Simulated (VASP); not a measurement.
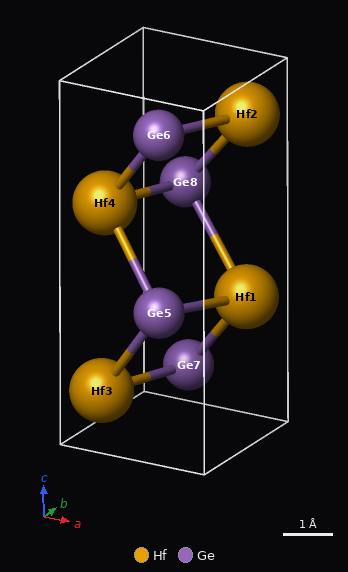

Solid HfGe (a generated structure, set up in P1), before the relaxation. The picture is a ball-and-stick view of the cell of the calculation, reduced to other axes, seen slightly off an axis. Lengths and directions refer to the drawn axes.

The run lets cell and atoms move.

Computed with Kohn-Sham DFT of a periodic cell, PBE, VASP PAW PBE potentials, recommended in VASP.

Input file:
```
SYSTEM = HfGe
ALGO = Fast ; EDIFF = 1E-5
EDIFFG = -0.03 ; ENCUT = 520
GGA = PE ; IBRION = 2
ISIF = 3 ; ISMEAR = 0
ISYM = 0 ; KPAR = 4
LASPH = .TRUE. ; LCHARG = .FALSE.
LREAL = Auto ; LWAVE = .FALSE.
NELM = 80 ; NSW = 110
PREC = Normal ; SIGMA = 0.15
```

Run as
```bash
cat potpaw_PBE.64/Hf_pv/POTCAR potpaw_PBE.64/Ge_d/POTCAR > POTCAR
mpirun -np 4 vasp_std > vasp.out
```

The structure:
```
Hf Ge
1.0
     1.79882   -5.02080   -0.01661
     1.97791    5.08752    0.07429
     0.11962    0.07023    7.74649
Hf Ge
4 4
Direct
  0.85488 0.12810 0.37252
  0.86003 0.12441 0.87295
  0.14917 0.87272 0.11881
  0.12658 0.84883 0.63620
  0.57229 0.40762 0.38628
  0.59041 0.41443 0.87282
  0.42417 0.59250 0.13167
  0.40819 0.59891 0.63705
```

Q: What does the optimiser find from here?

A: The atom that moves furthest relative to the cell is Hf2 (0.11 Å roughly along [−2 −3 1]). By element the largest moves are Hf 0.11 Å, Ge 0.10 Å. The drawn cell changes as follows: a 3.778 → 3.762 Å (−0.4 %), b 5.333 → 5.368 Å (+0.6 %), c 7.748 → 7.821 Å (+0.9 %), α 90.4° → 90.0°, β 91.8° → 90.0°, γ 108.7° → 110.5°; the volume changes by +0.1 %. Some distances before and after: Hf1–Hf4 3.681 → 3.484 Å, Hf4–Ge6 2.597 → 2.762 Å, Hf2–Hf3 3.303 → 3.454 Å, Hf1–Ge5 2.845 → 2.697 Å. Within 0.06 Å the space group is P1 at the start and Cmcm at the end; at a tighter tolerance it can be lower. Over 20 geometry steps the energy falls by 55.7 meV per atom. Largest force component: 1.1 eV/Å at the start, 0.018 eV/Å at the end. Pressure: 1.45 GPa at the start and −0.09 GPa at the end.

After the run, drawn alike:

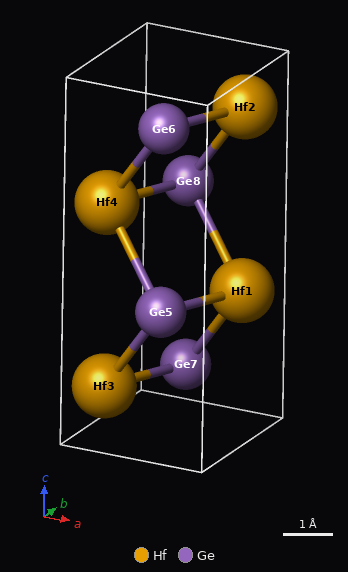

Cost: the PBE cell relaxation behind this (8 atoms in its input) took 16 min of wall time on 4 MPI ranks of Intel Xeon Platinum 8488C (Sapphire Rapids). The host was shared with other jobs, which can slow a run.

Follow-up:

There is a warning in the output of the VASP run above:

```
You have a (more or less) 'small supercell' and for smaller cells
it is recommended to use the reciprocal-space projection scheme!
The real-space optimization is not efficient for small cells and it
is also less accurate ...
Therefore, set LREAL=.FALSE. in the INCAR file.
```

LREAL = Auto evaluates the projectors on a real-space grid. That approximation is meant to save time in large cells, and LREAL = .FALSE. avoids its error.

The run was repeated with this line in the INCAR, all else as before:

```
LREAL = .FALSE.
```

The warning no longer appears.

|  | first run | second run |
| --- | --- | --- |
| relaxed length of the first cell vector (Å) | 5.368 | 5.366 |
| relaxed length of the third cell vector (Å) | 7.821 | 7.811 |

Here the values hardly move, which could only be known by checking. The table's cell vectors are those of the input file, which needn't be the axes named or drawn above.

Both runs used VASP 6.6.1, the later one in a build with local bug fixes. The second took 89 min on one core of an Intel Xeon Platinum 8375C, on a shared host.
